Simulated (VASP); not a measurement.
## HfTeSe5: geometry relaxation (part 2 of 4)

The same run, continued: HfTeSe5 (P4/mmm, 7 atoms in the cell); Kohn-Sham DFT of a periodic cell, PBE, VASP PAW PBE potentials, recommended, no spin polarisation (VASP 6.6.1); cutoff 520 eV, 8×8×4 k-mesh, Gaussian smearing of 0.1 eV. The structure was built on a prototype by a generator; it need not be a known phase.

Geometry of the input (Å; fractional positions):
```
4.0920  0.0000  0.0000
0.0000  4.0920  0.0000
0.0000  0.0000  11.3740
Hf 0.0000  0.0000  0.5000
Te 0.5000  0.5000  0.0000
Se 0.0000  0.5000  0.3374
Se 0.0000  0.5000  0.6626
Se 0.5000  0.0000  0.3374
Se 0.5000  0.0000  0.6626
Se 0.0000  0.0000  0.0000
```

## OSZICAR, continued
```
DAV:   7    -0.327724098353E+02    0.38041E-07   -0.29649E-06  2164   0.704E-03
  19 F= -.32772410E+02 E0= -.32761155E+02  d E =-.289365E-03
       N       E                     dE             d eps       ncg     rms          rms(c)
DAV:   1    -0.327765608644E+02   -0.41510E-02   -0.29987E-01  2430   0.252E+00    0.525E-01
DAV:   2    -0.327739137371E+02    0.26471E-02   -0.91766E-03  2496   0.483E-01    0.191E-01
DAV:   3    -0.327729997883E+02    0.91395E-03   -0.86473E-04  2709   0.129E-01    0.126E-01
DAV:   4    -0.327727169809E+02    0.28281E-03   -0.55807E-04  2726   0.984E-02    0.757E-02
DAV:   5    -0.327725139465E+02    0.20303E-03   -0.34525E-04  2529   0.798E-02    0.466E-02
DAV:   6    -0.327725160762E+02   -0.21297E-05   -0.54073E-05  3204   0.296E-02    0.176E-02
DAV:   7    -0.327725154116E+02    0.66463E-06   -0.21329E-05  3055   0.165E-02    0.760E-03
DAV:   8    -0.327725158134E+02   -0.40186E-06   -0.21882E-06  1954   0.663E-03
  20 F= -.32772516E+02 E0= -.32761452E+02  d E =-.395343E-03
       N       E                     dE             d eps       ncg     rms          rms(c)
DAV:   1    -0.327726999179E+02   -0.18451E-03   -0.12794E-02  2430   0.520E-01    0.109E-01
DAV:   2    -0.327725869331E+02    0.11298E-03   -0.40073E-04  2499   0.101E-01    0.387E-02
DAV:   3    -0.327725492139E+02    0.37719E-04   -0.40040E-05  2704   0.277E-02    0.274E-02
DAV:   4    -0.327725358773E+02    0.13337E-04   -0.18593E-05  2712   0.183E-02    0.168E-02
DAV:   5    -0.327725263652E+02    0.95121E-05   -0.19865E-05  2580   0.188E-02    0.856E-03
DAV:   6    -0.327725264709E+02   -0.10571E-06   -0.11828E-06  1328   0.540E-03
  21 F= -.32772526E+02 E0= -.32761419E+02  d E =-.406000E-03
       N       E                     dE             d eps       ncg     rms          rms(c)
DAV:   1    -0.327729224825E+02   -0.39612E-03   -0.29924E-02  2430   0.795E-01    0.165E-01
DAV:   2    -0.327726526802E+02    0.26980E-03   -0.93117E-04  2502   0.154E-01    0.587E-02
DAV:   3    -0.327725642756E+02    0.88405E-04   -0.95994E-05  2727   0.429E-02    0.419E-02
DAV:   4    -0.327725315366E+02    0.32739E-04   -0.43696E-05  2694   0.281E-02    0.261E-02
DAV:   5    -0.327725095281E+02    0.22008E-04   -0.47473E-05  2581   0.291E-02    0.131E-02
DAV:   6    -0.327725098429E+02   -0.31474E-06   -0.33229E-06  2305   0.832E-03
  22 F= -.32772510E+02 E0= -.32761340E+02  d E =-.389372E-03
```

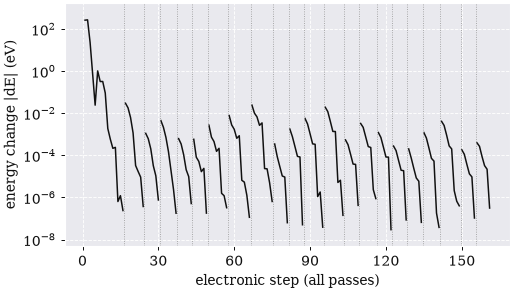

Figure 1. Convergence of the self-consistent field: energy change |dE| against the electronic step. Each stretch between dotted lines is the SCF of one geometry step of a relaxation. The 22 ionic steps take 6 to 16 electronic steps each. The density is held fixed in the first few steps, and dE rises again when its update begins.

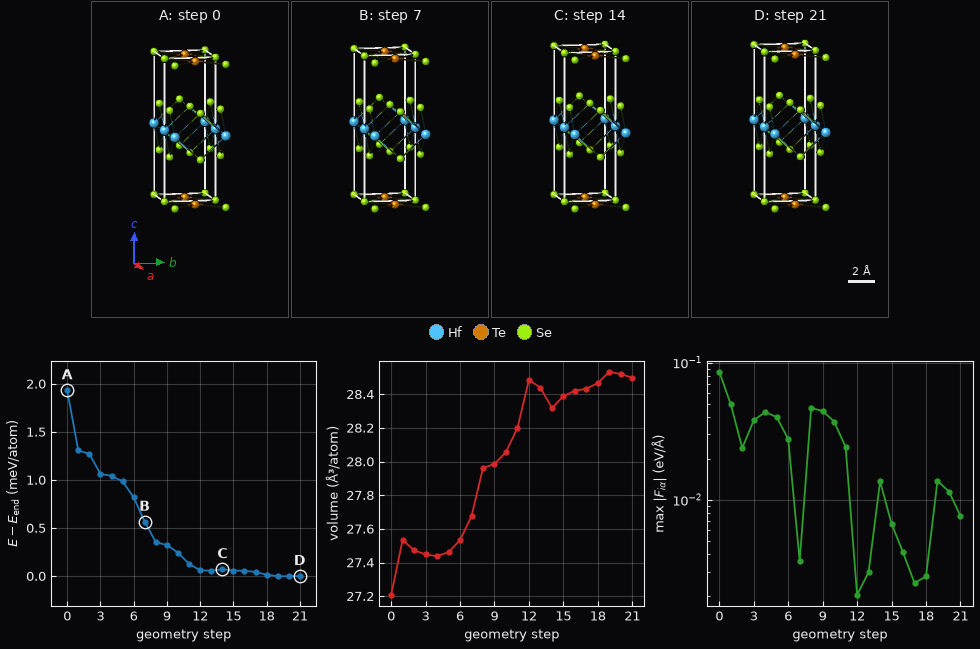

Figure 2. Frames of the relaxation (ball-and-stick view of the cell of the calculation, repeated 2 × 1 × 1, seen slightly off an axis) above the curves, on which the letters mark them (steps are counted from 0).

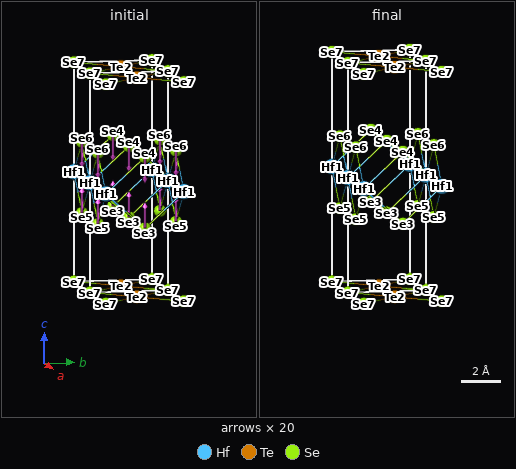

Figure 3. Before (left) and after (right) the relaxation, at one scale (ball-and-stick view of the cell of the calculation, repeated 2 × 1 × 1, seen slightly off an axis). The pink arrows give the displacements (without the part carried along by the change of the cell), magnified 20 times. After 21 geometry steps the energy has fallen by 1.9 meV per atom. Largest force component: 0.086 eV/Å at the start, 0.0076 eV/Å at the end. The largest moves relative to the cell, 0.071 Å, are those of Se3, Se4, Se5 and Se6. Te and Hf stay in place. Cell: a = b stay at 4.092 Å, c 11.374 → 11.914 Å (+4.7 %). Volume +4.7 %. Distances before and after: Hf1–Se3 2.758 → 2.769 Å. The space group stays P4/mmm (No. 123). (Atoms are counted from 1 in the order of the input.)

## Parts of OUTCAR
```
SYSTEM = HfTeSe5
   PREC = Accurate
   ENCUT = 520
   EDIFF = 1E-6
   ISMEAR = 0
   LREAL = .False.
   LASPH = .True.
   NELM = 120
   ISIF = 3
   GGA = PE
   IBRION = 2
   NSW = 90
   EDIFFG = -0.01

 ion  position               nearest neighbor table
   1  0.000  0.000  0.500-   3 2.76   4 2.76   5 2.76   6 2.76   3 2.76   4 2.76   5 2.76   6 2.76

   2  0.500  0.500  0.000-   7 2.89   7 2.89   7 2.89   7 2.89
   3  0.000  0.500  0.337-   1 2.76   1 2.76
   4  0.000  0.500  0.663-   1 2.76   1 2.76
   5  0.500  0.000  0.337-   1 2.76   1 2.76
   6  0.500  0.000  0.663-   1 2.76   1 2.76
   7  0.000  0.000  0.000-   2 2.89   2 2.89   2 2.89   2 2.89

  LATTYP: Found a simple tetragonal cell.
 ALAT       =     4.0920000000
 C/A-ratio  =     2.7795698925

  Lattice vectors:

 A1 = (   4.0920000000,   0.0000000000,   0.0000000000)
 A2 = (   0.0000000000,   4.0920000000,   0.0000000000)
 A3 = (   0.0000000000,   0.0000000000,  11.3740000000)

Analysis of symmetry for initial positions (statically):
=====================================================================
 Subroutine PRICEL returns:
 Original cell was already a primitive cell.

 Routine SETGRP: Setting up the symmetry group for a
 simple tetragonal supercell.

 Subroutine GETGRP returns: Found 16 space group operations
 (whereof 16 operations were pure point group operations)
 out of a pool of 16 trial point group operations.

The static configuration has the point symmetry D_4h.

Analysis of symmetry for dynamics (positions and initial velocities):
=====================================================================
 Subroutine PRICEL returns:
 Original cell was already a primitive cell.

 Routine SETGRP: Setting up the symmetry group for a
 simple tetragonal supercell.

 Subroutine GETGRP returns: Found 16 space group operations
 (whereof 16 operations were pure point group operations)
 out of a pool of 16 trial point group operations.

The dynamic configuration has the point symmetry D_4h.

 Subroutine INISYM returns: Found 16 space group operations
 (whereof 16 operations are pure point group operations),
 and found     1 'primitive' translations

----------------------------------------------------------------------------------------

                                     Primitive cell

  volume of cell :     190.4515

  direct lattice vectors                    reciprocal lattice vectors
     4.092000000  0.000000000  0.000000000     0.244379277  0.000000000  0.000000000
     0.000000000  4.092000000  0.000000000     0.000000000  0.244379277  0.000000000
     0.000000000  0.000000000 11.374000000     0.000000000  0.000000000  0.087919817

  length of vectors
     4.092000000  4.092000000 11.374000000     0.244379277  0.244379277  0.087919817

  position of ions in fractional coordinates (direct lattice)
     0.000000000  0.000000000  0.500000000
     0.500000000  0.500000000  0.000000000
     0.000000000  0.500000000  0.337436260
     0.000000000  0.500000000  0.662563740
     0.500000000  0.000000000  0.337436260
     0.500000000  0.000000000  0.662563740
     0.000000000  0.000000000  0.000000000

  ion indices of the primitive-cell ions
   primitive index   ion index
                 1           1
                 2           2
                 3           3
                 4           4
                 5           5
                 6           6
                 7           7

----------------------------------------------------------------------------------------

 KPOINTS: regular mesh

Automatic generation of k-mesh.
 Grid dimensions read from file:
 generate k-points for:    8    8    4

 Generating k-lattice:

  Cartesian coordinates                     Fractional coordinates (reciprocal lattice)
     0.030547410  0.000000000  0.000000000     0.125000000  0.000000000  0.000000000
     0.000000000  0.030547410  0.000000000     0.000000000  0.125000000  0.000000000
     0.000000000  0.000000000  0.021979954     0.000000000  0.000000000  0.250000000

  Length of vectors
     0.030547410  0.030547410  0.021979954

  Shift w.r.t. Gamma in fractional coordinates (k-lattice)
     0.000000000  0.000000000  0.000000000

 Subroutine IBZKPT returns following result:
 ===========================================

 Found     45 irreducible k-points:

 Following reciprocal coordinates:
            Coordinates               Weight
  0.000000  0.000000  0.000000      1.000000
  0.125000  0.000000  0.000000      4.000000
  0.250000  0.000000  0.000000      4.000000
  0.375000  0.000000  0.000000      4.000000
  0.500000  0.000000  0.000000      2.000000
  0.125000  0.125000  0.000000      4.000000
  0.250000  0.125000  0.000000      8.000000
  0.375000  0.125000  0.000000      8.000000
  0.500000  0.125000  0.000000      4.000000
  0.250000  0.250000  0.000000      4.000000
  0.375000  0.250000  0.000000      8.000000
  0.500000  0.250000  0.000000      4.000000
  0.375000  0.375000  0.000000      4.000000
  0.500000  0.375000  0.000000      4.000000
  0.500000  0.500000  0.000000      1.000000
  0.000000  0.000000  0.250000      2.000000
  0.125000  0.000000  0.250000      8.000000
  0.250000  0.000000  0.250000      8.000000
  0.375000  0.000000  0.250000      8.000000
  0.500000  0.000000  0.250000      4.000000
  0.125000  0.125000  0.250000      8.000000
  0.250000  0.125000  0.250000     16.000000
  0.375000  0.125000  0.250000     16.000000
  0.500000  0.125000  0.250000      8.000000
 [... further k-points ...]
   k-points           NKPTS =     45   k-points in BZ     NKDIM =     45   number of bands    NBANDS=     27
   number of dos      NEDOS =    301   number of ions     NIONS =      7
   total plane-waves  NPLWV =  81000
   dimension x,y,z NGX =    30 NGY =   30 NGZ =   90
   dimension x,y,z NGXF=    60 NGYF=   60 NGZF=  180
   ions per type =               1   1   5
   NGX,Y,Z   is equivalent  to a cutoff of  12.19, 12.19, 13.15 a.u.
   NGXF,Y,Z  is equivalent  to a cutoff of  24.38, 24.38, 26.31 a.u.
 SYSTEM =  HfTeSe5
   PREC   = accura    normal or accurate (medium, high low for compatibility)
   ISTART =      0    job   : 0-new  1-cont  2-samecut
   ICHARG =      2    charge: 1-file 2-atom 10-const
   ISPIN  =      1    spin polarized calculation?
   LNONCOLLINEAR =      F non collinear calculations
   LSORBIT =      F    spin-orbit coupling
   LASPH  =      T    aspherical Exc in radial PAW
   ENCUT  =  520.0 eV  38.22 Ry    6.18 a.u.   7.61  7.61 21.15*2*pi/ulx,y,z
   NELM   =    120;   NELMIN=  2; NELMDL= -5     # of ELM steps
   EDIFF  = 0.1E-05   stopping-criterion for ELM
   LREAL  =      F    real-space projection
   EDIFFG = -.1E-01   stopping-criterion for IOM
   NSW    =     90    number of steps for IOM
   IBRION =      2    ionic relax: 0-MD 1-quasi-New 2-CG
   NFREE  =      1    steps in history (QN), initial steepest desc. (CG)
   ISIF   =      3    stress and relaxation
   ISYM   =      2    0-nonsym 1-usesym 2-fastsym
   POTIM  = 0.5000    time-step for ionic-motion
   TEBEG  =    0.0;   TEEND  =   0.0 temperature during run
   PSTRESS=    0.0 pullay stress
   NELECT =      46.0000    total number of electrons
   NUPDOWN=      -1.0000    fix difference up-down
   EMIN   =  10.00;   EMAX   =-10.00  energy-range for DOS
   EFERMI =   0.00;   METHOD = LEGACY
   ISMEAR =     0;   SIGMA  =   0.10  broadening in eV -4-tet -1-fermi 0-gaus
   EFERMI_NEDOS =   21; number of points for ismear=-14 and -15
   IALGO  =     38    algorithm
   IMIX   =      4    mixing-type and parameters
     AMIX     =   0.40;   BMIX     =  1.00
     AMIX_MAG =   1.60;   BMIX_MAG =  1.00
  volume/ion in A,a.u.               =      27.21       183.60
  Fermi-wavevector in a.u.,A,eV,Ry     =   1.019528  1.926629 14.142412  1.039438
  Thomas-Fermi vector in A             =   2.153047
   LORBIT       =      0    0 simple, 1 ext, 2 COOP (PROOUT), +10 PAW based schemes
   GGA     = PE    functional components
   LHFCALC =     F    Hartree Fock is set to
   AEXX    =    0.0000 exact exchange contribution
   IVDW    =     0    specifies the selected vdW correction
   LEPSILON=     F    determine dielectric tensor
   LRPA    =     F    only Hartree local field effects (RPA)
 conjugate gradient relaxation of ions
 non-spin polarized calculation
 Gauss-broadening in eV      SIGMA  =   0.10
  energy-cutoff  :      520.00
  volume of cell :      190.45
 maximum number of plane-waves:      5165
   NGX = 15   NGY = 15   NGZ = 43

--------------------------------------- Ionic step        1  -------------------------------------------

 number of electron      46.0000009 magnetization

 Free energy of the ion-electron system (eV)
  ---------------------------------------------------
  ext. energy  EPLUGINS =         0.00000000
  ---------------------------------------------------
  free energy    TOTEN  =       -32.75898725 eV

  energy without entropy =      -32.73542027  energy(sigma->0) =      -32.74720376

------------------------ aborting loop because EDIFF is reached ----------------------------------------

  FORCE on cell =-STRESS in cart. coord.  units (eV):
  Direction    XX          YY          ZZ          XY          YZ          ZX
  --------------------------------------------------------------------------------------
  -------------------------------------------------------------------------------------
  Total        0.3004063      0.3004063      1.1327220      0.0000000      0.0000000      0.0000000
  in kB        2.5271740      2.5271740      9.5290466      0.0000000      0.0000000      0.0000000
  external PRESSURE =       4.8611315 kB  Pullay stress =       0.0000000 kB

 VOLUME and BASIS-vectors are now :
 -----------------------------------------------------------------------------
  energy-cutoff  :      520.00
  volume of cell :      190.45
      direct lattice vectors                 reciprocal lattice vectors
     4.092000000  0.000000000  0.000000000     0.244379277  0.000000000  0.000000000
     0.000000000  4.092000000  0.000000000     0.000000000  0.244379277  0.000000000
     0.000000000  0.000000000 11.374000000     0.000000000  0.000000000  0.087919817

 POSITION                                       TOTAL-FORCE (eV/Angst)
 -----------------------------------------------------------------------------------
      0.00000      0.00000      5.68700        -0.000000     -0.000000      0.000000
      2.04600      2.04600      0.00000        -0.000000     -0.000000      0.000000
      0.00000      2.04600      3.83800        -0.000000      0.000000     -0.085776
      0.00000      2.04600      7.53600        -0.000000      0.000000      0.085776
      2.04600      0.00000      3.83800        -0.000000     -0.000000     -0.085776
      2.04600      0.00000      7.53600         0.000000      0.000000      0.085776
      0.00000      0.00000      0.00000        -0.000000     -0.000000      0.000000
 -----------------------------------------------------------------------------------
    total drift:                                0.000000      0.000000      0.000000

  FREE ENERGIE OF THE ION-ELECTRON SYSTEM (eV)
  ---------------------------------------------------
  free  energy   TOTEN  =       -32.7589872548 eV

  energy  without entropy=      -32.7354202656  energy(sigma->0) =      -32.74720376
```

(Continued in part 3 of 4.)

Time and hardware: the PBE cell relaxation behind this (7 atoms in its input) took 9.6 min of wall time on 4 MPI ranks of Intel Xeon Platinum 8488C (Sapphire Rapids). The command was `mpirun -np 4 vasp_std > vasp.out`. The host was shared with other jobs, which can slow a run.

Follow-up:

There is a warning in the output of the VASP run above:

```
Your highest band is occupied at some k-points! Unless you are
performing a calculation for an insulator or semiconductor, without
unoccupied bands, you have included TOO FEW BANDS!! Please increase
the parameter NBANDS in file INCAR to ensure that the highest band
is unoccupied at all k-points. It is always recommended to include
a few unoccupied bands to accelerate the convergence of
molecular-dynamics runs (even for insulators or semiconductors),
since the presence of unoccupied bands improves wavefunction
prediction and helps to suppress 'band-crossings'.
```

With 27 bands the highest one wasn't always empty. A run without an empty band can't tell whether further states should be occupied, and if they should, its results are off.

So the calculation was run again with this line in the INCAR, and nothing else changed:

```
NBANDS = 38
```

The warning no longer appears.

|  | first run | second run |
| --- | --- | --- |
| energy per atom, σ → 0 (eV) | -4.6802 | -4.6802 |
| relaxed length of the first cell vector (Å) | 4.092 | 4.092 |
| relaxed length of the third cell vector (Å) | 11.914 | 11.967 |

Here the values hardly move, which could only be known by checking.

Both runs used VASP 6.6.1, the later one in a build with local bug fixes. The second took 27 min on one core of an Intel Xeon 6975P-C, on a shared host.
